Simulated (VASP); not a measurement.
## AlGaN$_{2}$: band-structure run (part 2 of 2)

Continued. System: AlGaN$_{2}$ (P1, 16 atoms in the cell). Method: Kohn-Sham DFT of a periodic cell, LDA, VASP PAW LDA potentials, recommended, no spin polarisation (VASP 6.6.1); cutoff 300 eV, 3×3×3 k-mesh, Gaussian smearing of 0.02 eV. 

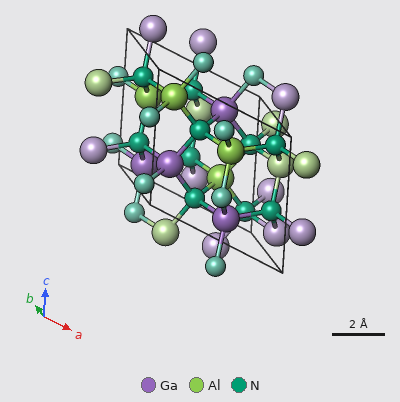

The input geometry (ball-and-stick view of the cell of the calculation, set on other vectors, seen slightly off an axis; neighbours outside the cell are drawn fainter).

**Parts of OUTCAR, continued**
```
 k-point     3 :       0.0000    0.3333    0.0000
  band No.  band energies     occupation
      1      -9.3557      2.00000
      2      -8.5839      2.00000
      3      -8.4132      2.00000
      4      -8.2095      2.00000
      5      -8.1722      2.00000
      6      -8.1121      2.00000
      7      -7.7929      2.00000
      8      -7.6875      2.00000
      9      -6.7221      2.00000
     10      -6.6928      2.00000
     11      -6.6848      2.00000
     12      -6.6698      2.00000
     13      -6.6309      2.00000
     14      -6.6018      2.00000
     15      -6.5611      2.00000
     16      -6.5435      2.00000
     17      -6.5232      2.00000
     18      -6.5108      2.00000
     19      -6.4719      2.00000
     20      -6.4427      2.00000
     21      -6.4169      2.00000
     22      -6.2676      2.00000
     23      -5.9670      2.00000
     24      -5.7358      2.00000
     25      -5.6222      2.00000
     26      -5.5106      2.00000
     27      -5.1814      2.00000
     28      -4.9226      2.00000
     29      -0.0080      2.00000
     30       0.0447      2.00000
     31       0.4431      2.00000
     32       0.6997      2.00000
     33       0.9866      2.00000
     34       1.4390      2.00000
     35       1.6165      2.00000
     36       2.5874      2.00000
     37       2.8969      2.00000
     38       3.1362      2.00000
     39       3.2961      2.00000
     40       3.8572      2.00000
     41       3.9180      2.00000
     42       4.1859      2.00000
     43       4.3724      2.00000
     44       4.4996      2.00000
     45       4.6448      2.00000
     46       4.8675      2.00000
     47       5.0000      2.00000
     48       5.1820      2.00000
     49       5.3037      2.00000
     50       5.3627      2.00000
     51       6.0700      2.00000
     52       6.1497      2.00000
     53      11.5836      0.00000
     54      11.6768      0.00000
     55      12.1774      0.00000
     56      12.2763      0.00000
     57      12.6826      0.00000
     58      13.2702      0.00000
     59      13.4686      0.00000
     60      13.6817      0.00000
     61      14.5457      0.00000
     62      15.0372      0.00000

 k-point     4 :       0.3333    0.3333   -0.0000
  band No.  band energies     occupation
      1      -8.8475      2.00000
      2      -8.7617      2.00000
      3      -8.5891      2.00000
      4      -8.4131      2.00000
      5      -8.1574      2.00000
      6      -8.0373      2.00000
      7      -7.8588      2.00000
      8      -7.6941      2.00000
      9      -6.7055      2.00000
     10      -6.6984      2.00000
     11      -6.6682      2.00000
     12      -6.6482      2.00000
     13      -6.6221      2.00000
     14      -6.6084      2.00000
     15      -6.5765      2.00000
     16      -6.5499      2.00000
     17      -6.5257      2.00000
     18      -6.5025      2.00000
     19      -6.4640      2.00000
     20      -6.4417      2.00000
     21      -6.4057      2.00000
     22      -6.3668      2.00000
     23      -6.2324      2.00000
     24      -5.9279      2.00000
     25      -5.5565      2.00000
     26      -5.4088      2.00000
     27      -5.1672      2.00000
     28      -4.7684      2.00000
     29       0.1373      2.00000
     30       0.3329      2.00000
     31       0.6051      2.00000
     32       0.9341      2.00000
     33       1.2927      2.00000
     34       1.6969      2.00000
     35       2.2466      2.00000
     36       2.4302      2.00000
     37       2.5893      2.00000
     38       2.8412      2.00000
     39       2.9850      2.00000
     40       3.3299      2.00000
     41       3.3619      2.00000
     42       4.1353      2.00000
     43       4.4847      2.00000
     44       4.6881      2.00000
     45       4.7958      2.00000
     46       4.8328      2.00000
     47       5.0258      2.00000
     48       5.0806      2.00000
     49       5.3414      2.00000
     50       5.4337      2.00000
     51       5.5436      2.00000
     52       5.9117      2.00000
     53      12.0985      0.00000
     54      12.3553      0.00000
     55      12.4563      0.00000
     56      12.5617      0.00000
     57      12.8722      0.00000
     58      13.0471      0.00000
     59      13.3108      0.00000
     60      13.5317      0.00000
     61      13.8485      0.00000
     62      14.7498      0.00000

 k-point     5 :      -0.3333    0.3333    0.0000
  band No.  band energies     occupation
      1      -9.3922      2.00000
      2      -8.6552      2.00000
      3      -8.4171      2.00000
      4      -8.3169      2.00000
      5      -8.1484      2.00000
      6      -8.0065      2.00000
      7      -7.7668      2.00000
      8      -7.6739      2.00000
      9      -6.7107      2.00000
     10      -6.7084      2.00000
     11      -6.6804      2.00000
     12      -6.6595      2.00000
     13      -6.6301      2.00000
     14      -6.6108      2.00000
     15      -6.5616      2.00000
     16      -6.5498      2.00000
     17      -6.5159      2.00000
     18      -6.5023      2.00000
     19      -6.4467      2.00000
     20      -6.4198      2.00000
     21      -6.3939      2.00000
     22      -6.2957      2.00000
     23      -5.8693      2.00000
     24      -5.7651      2.00000
     25      -5.5478      2.00000
     26      -5.3214      2.00000
     27      -5.1223      2.00000
     28      -5.0316      2.00000
     29      -0.5104      2.00000
     30      -0.3022      2.00000
     31       0.0126      2.00000
     32       0.3496      2.00000
     33       0.8909      2.00000
     34       1.1633      2.00000
     35       1.3683      2.00000
     36       2.7706      2.00000
     37       2.9157      2.00000
     38       3.7473      2.00000
     39       3.9005      2.00000
     40       3.9203      2.00000
     41       4.1777      2.00000
     42       4.3345      2.00000
     43       4.5631      2.00000
     44       4.6088      2.00000
     45       5.0149      2.00000
     46       5.0339      2.00000
     47       5.3185      2.00000
     48       5.4776      2.00000
     49       5.6826      2.00000
     50       5.7325      2.00000
     51       6.1112      2.00000
     52       6.1586      2.00000
     53      11.0754      0.00000
     54      11.5588      0.00000
     55      11.5767      0.00000
     56      11.6745      0.00000
     57      11.9357      0.00000
     58      12.0355      0.00000
     59      12.2856      0.00000
     60      12.5775      0.00000
     61      14.3831      0.00000
     62      14.8390      0.00000

 [... the levels of 8 k-points are left out ...]

 k-point    14 :      -0.3333   -0.3333    0.3333
  band No.  band energies     occupation
      1      -8.9241      2.00000
      2      -8.5732      2.00000
      3      -8.4910      2.00000
      4      -8.2723      2.00000
      5      -8.2368      2.00000
      6      -8.1569      2.00000
      7      -7.8985      2.00000
      8      -7.7201      2.00000
      9      -6.7084      2.00000
     10      -6.6819      2.00000
     11      -6.6738      2.00000
     12      -6.6563      2.00000
     13      -6.6304      2.00000
     14      -6.5880      2.00000
     15      -6.5750      2.00000
     16      -6.5424      2.00000
     17      -6.5342      2.00000
     18      -6.5019      2.00000
     19      -6.4716      2.00000
     20      -6.4587      2.00000
     21      -6.4197      2.00000
     22      -6.2756      2.00000
     23      -6.1510      2.00000
     24      -6.0141      2.00000
     25      -5.9475      2.00000
     26      -5.4135      2.00000
     27      -5.1743      2.00000
     28      -4.8796      2.00000
     29       0.4881      2.00000
     30       0.8039      2.00000
     31       1.2438      2.00000
     32       1.3197      2.00000
     33       1.5839      2.00000
     34       1.6976      2.00000
     35       2.0440      2.00000
     36       2.1604      2.00000
     37       2.4727      2.00000
     38       2.8116      2.00000
     39       3.4499      2.00000
     40       3.4819      2.00000
     41       3.5987      2.00000
     42       4.1628      2.00000
     43       4.2390      2.00000
     44       4.2809      2.00000
     45       4.3462      2.00000
     46       4.4074      2.00000
     47       4.7806      2.00000
     48       4.8255      2.00000
     49       4.8531      2.00000
     50       4.8818      2.00000
     51       5.4383      2.00000
     52       5.6604      2.00000
     53      11.3681      0.00000
     54      12.7423      0.00000
     55      12.7764      0.00000
     56      12.9643      0.00000
     57      13.1049      0.00000
     58      13.1951      0.00000
     59      13.9664      0.00000
     60      14.6977      0.00000
     61      14.8610      0.00000
     62      15.1994      0.00000

------------------------ aborting loop because EDIFF is reached ----------------------------------------

  FORCE on cell =-STRESS in cart. coord.  units (eV):
  Direction    XX          YY          ZZ          XY          YZ          ZX
  --------------------------------------------------------------------------------------
  -------------------------------------------------------------------------------------
  Total       -6.8546267     -6.8197535     -6.3036402     -0.0281174      0.0389279     -0.0164528
  in kB      -68.8199846    -68.4698607    -63.2881177     -0.2822969      0.3908333     -0.1651845
  external PRESSURE =     -66.8593210 kB  Pullay stress =       0.0000000 kB

 VOLUME and BASIS-vectors are now :
 -----------------------------------------------------------------------------
  energy-cutoff  :      300.00
  volume of cell :      159.58
      direct lattice vectors                 reciprocal lattice vectors
     3.055618431  0.000515860  4.936982219     0.163670026  0.094548349  0.101243645
     3.055286643 -0.002557384 -4.936774513     0.163676932  0.094611682 -0.101313522
    -3.057220500  5.290609960  0.001549972     0.000063160  0.189050637 -0.000058845

 POSITION                                       TOTAL-FORCE (eV/Angst)
 -----------------------------------------------------------------------------------
      1.52210      0.87419     -2.47219        -0.003985     -0.000165     -0.016433
      1.53161      0.88095      2.48539         0.002786      0.005921      0.006035
      0.00048      1.77298      0.00669         0.002750      0.000193      0.010043
     -1.52790      4.39820      0.01002         0.003076      0.004068     -0.007267
     -0.00608      3.52757     -2.47845        -0.002371     -0.007482     -0.004578
      0.00290      3.53456      2.47962         0.001505     -0.006925      0.010668
      3.05553      1.77106     -0.00145        -0.001146     -0.004884      0.002989
      1.52634      4.39748     -0.00009        -0.002004      0.005002     -0.013611
      1.55341      0.89208     -0.58055         0.034528      0.023358      0.005614
      0.02508      3.54575     -0.63567         0.035210      0.017263     -0.041308
      4.55641      0.86199     -0.55359        -0.027903     -0.008583      0.038404
      3.02714      3.51271     -0.60846        -0.031970     -0.022840     -0.003216
      3.05725      1.79797     -3.04409         0.000021      0.038600      0.030071
      3.05242      1.79635      1.84593        -0.006081      0.031792     -0.037720
      1.52908      4.37251     -3.03401        -0.000238     -0.038239      0.044108
      1.52355      4.37073      1.85559        -0.004178     -0.037080     -0.023800
 -----------------------------------------------------------------------------------
    total drift:                               -0.000030     -0.000191     -0.000561

  FREE ENERGIE OF THE ION-ELECTRON SYSTEM (eV)
  ---------------------------------------------------
  free  energy   TOTEN  =      -120.7504423551 eV

  energy  without entropy=     -120.7504423551  energy(sigma->0) =     -120.75044236
```

**CONTCAR**
```
AlGaN2
   1.00000000000000
     3.0556184308000001    0.0005158598000000    4.9369822190999999
     3.0552866433000001   -0.0025573842000000   -4.9367745126999996
    -3.0572204998000001    5.2906099600000003    0.0015499723000000
  Ga              Al              N
     4     4     8
Direct
     0.0814819912733711    0.5823078314145391    0.1655083383773928
     0.5856001874120551    0.0822337809262876    0.1664943181992697
     0.1683889274491861    0.1671459424130504    0.3351826094946233
     0.1667849287742484    0.1650238579846288    0.8313850587203291
     0.0816027221638578    0.5838545073727062    0.6670344490588533
     0.5857069219391065    0.0836662713910599    0.6680646336613663
     0.6674026588591175    0.6678294223506143    0.3350128838844881
     0.6655816416284637    0.6658895294855469    0.8314429834071007
     0.2798138291117667    0.3974752212805512    0.1687796583009629
     0.2749911016078030    0.4039760493740587    0.6703644788109528
     0.7712005527909653    0.8834209867547216    0.1632804034807123
     0.7659708789221042    0.8894627079580957    0.6643074977238470
     0.3621795646287467    0.9789170221968106    0.3402792633757201
     0.8563191977549849    0.4825485914862853    0.3396846908509445
     0.3565038991925178    0.9713526709115499    0.8269017509449057
     0.8504710164917100    0.4748955866994820    0.8262769817085314

  0.00000000E+00  0.00000000E+00  0.00000000E+00
  0.00000000E+00  0.00000000E+00  0.00000000E+00
  0.00000000E+00  0.00000000E+00  0.00000000E+00
  0.00000000E+00  0.00000000E+00  0.00000000E+00
  0.00000000E+00  0.00000000E+00  0.00000000E+00
  0.00000000E+00  0.00000000E+00  0.00000000E+00
  0.00000000E+00  0.00000000E+00  0.00000000E+00
  0.00000000E+00  0.00000000E+00  0.00000000E+00
  0.00000000E+00  0.00000000E+00  0.00000000E+00
  0.00000000E+00  0.00000000E+00  0.00000000E+00
  0.00000000E+00  0.00000000E+00  0.00000000E+00
  0.00000000E+00  0.00000000E+00  0.00000000E+00
  0.00000000E+00  0.00000000E+00  0.00000000E+00
  0.00000000E+00  0.00000000E+00  0.00000000E+00
  0.00000000E+00  0.00000000E+00  0.00000000E+00
  0.00000000E+00  0.00000000E+00  0.00000000E+00
```

This output came from the following input.

**INCAR**
```
ALGO     = Fast           # electronic algorithm
EDIFF    = 1E-6           # SCF threshold, eV
ENCUT    = 300            # plane-wave cutoff, eV
ISIF     = 2              # what is computed and relaxed
ISMEAR   = 0              # smearing method
KPAR     = 8            
LASPH    = True           # aspherical terms in the spheres
LCHARG   = False          # write CHGCAR
LREAL    = False          # projectors in reciprocal space
LWAVE    = False          # write WAVECAR
NELM     = 100            # most SCF steps
PREC     = Accurate       # precision mode
SIGMA    = 0.02           # smearing width, eV
```

**KPOINTS**
```
k-points
0
Gamma
  3 3 3
```

**KPOINTS_OPT**
```
path GYTZGXA1Y,TX1,XAZ,LG
20
line-mode
reciprocal
 0.0000000000  0.0000000000  0.0000000000  G
 0.5000000000 -0.5000000000  0.0000000000  Y

 0.5000000000 -0.5000000000  0.0000000000  Y
 0.5000000000 -0.5000000000 -0.5000000000  T

 0.5000000000 -0.5000000000 -0.5000000000  T
 0.0000000000  0.0000000000 -0.5000000000  Z

 0.0000000000  0.0000000000 -0.5000000000  Z
 0.0000000000  0.0000000000  0.0000000000  G

 0.0000000000  0.0000000000  0.0000000000  G
 0.4305535068  0.4305535068 -0.4305535068  X

 0.4305535068  0.4305535068 -0.4305535068  X
 0.7361131614 -0.2638868386 -0.2361131614  A1

 0.7361131614 -0.2638868386 -0.2361131614  A1
 0.5000000000 -0.5000000000  0.0000000000  Y

 0.5000000000 -0.5000000000 -0.5000000000  T
 0.5694464932 -0.4305535068 -0.5694464932  X1

 0.4305535068  0.4305535068 -0.4305535068  X
 0.2638868386  0.2638868386 -0.7638868386  A

 0.2638868386  0.2638868386 -0.7638868386  A
 0.0000000000  0.0000000000 -0.5000000000  Z

 0.5000000000  0.0000000000 -0.5000000000  L
 0.0000000000  0.0000000000  0.0000000000  G
```

**POSCAR**
```
AlGaN2                                  
1.0
    3.0556184308      0.0005158598      4.9369822191
    3.0552866433     -0.0025573842     -4.9367745127
   -3.0572204998      5.2906099600      0.0015499723
  Ga              Al              N             
     4     4     8
Direct
     0.0814819912733705    0.5823078314145383    0.1655083383773928
     0.5856001874120580    0.0822337809262908    0.1664943181992702
     0.1683889274491833    0.1671459424130539    0.3351826094946216
     0.1667849287742496    0.1650238579846263    0.8313850587203264
     0.0816027221638568    0.5838545073727032    0.6670344490588505
     0.5857069219391089    0.0836662713910617    0.6680646336613697
     0.6674026588591190    0.6678294223506125    0.3350128838844897
     0.6655816416284602    0.6658895294855501    0.8314429834071005
     0.2798138291117696    0.3974752212805522    0.1687796583009613
     0.2749911016078009    0.4039760493740621    0.6703644788109536
     0.7712005527909640    0.8834209867547227    0.1632804034807138
     0.7659708789221057    0.8894627079580956    0.6643074977238489
     0.3621795646287442    0.9789170221968087    0.3402792633757216
     0.8563191977549875    0.4825485914862830    0.3396846908509413
     0.3565038991925211    0.9713526709115465    0.8269017509449049
     0.8504710164917124    0.4748955866994808    0.8262769817085334
```

Launched with:
```bash
cat potpaw_LDA.64/Ga_d/POTCAR potpaw_LDA.64/Al/POTCAR potpaw_LDA.64/N/POTCAR > POTCAR
mpirun -np 8 vasp_std > vasp.out
```

**Key numbers**

| quantity | value |
| --- | --- |
| outcome | converged |
| space group (tolerance 0.01 Å) | P1 (1) |
| electrons treated | 104 |
| free energy | −120.7504 eV |
| Fermi energy of the self-consistent step | 6.645 eV |
| gap on the k-point mesh | 3.56 eV |
| gap on the band path | 3.56 eV |
| pressure | −6.69 GPa |
| largest force (length of the vector) | 0.058 eV/Å |
| hardware | 8 threads of Intel Xeon (Sapphire Rapids), 176 GiB of memory available, shared host |
| wall time | 1.8 min (CPU time 14 min) |
| peak memory | 0.25 GiB |

The cell is under a tension of 6.7 GPa at this level, so it is not at its volume of zero pressure.

Refining the calculation:

There is a fault in the input of the VASP run above. ENCUT = 300 eV lies below the default cutoff (ENMAX) of the N potential. An incomplete basis shows most in the stress, where it acts as a false pressure (Pulay stress), and so also in a relaxed cell. The usual choice for stresses is about 1.3 times the largest ENMAX.

The run was repeated with this line in the INCAR, and nothing else changed:

```
ENCUT = 520
```

|  | first run | second run |
| --- | --- | --- |
| pressure (GPa) | -6.69 | 16.31 |
| gap on the k mesh (eV) | 3.56 | 3.70 |
| largest force on an atom (eV/Å) | 0.058 | 0.045 |

With the change the pressure rises by 23.00 GPa and the gap rises by 0.14 eV. As far as this setting goes, the second run's values are the better ones. The other settings and the input cell are as before, and weren't tested. The first pressure is no guide to how far the cell lies from equilibrium.

Both runs used VASP 6.6.1, the later one in a build with local bug fixes that don't change this comparison. The second took 20 min on one core of an Intel Xeon 6975P-C, on a shared host.
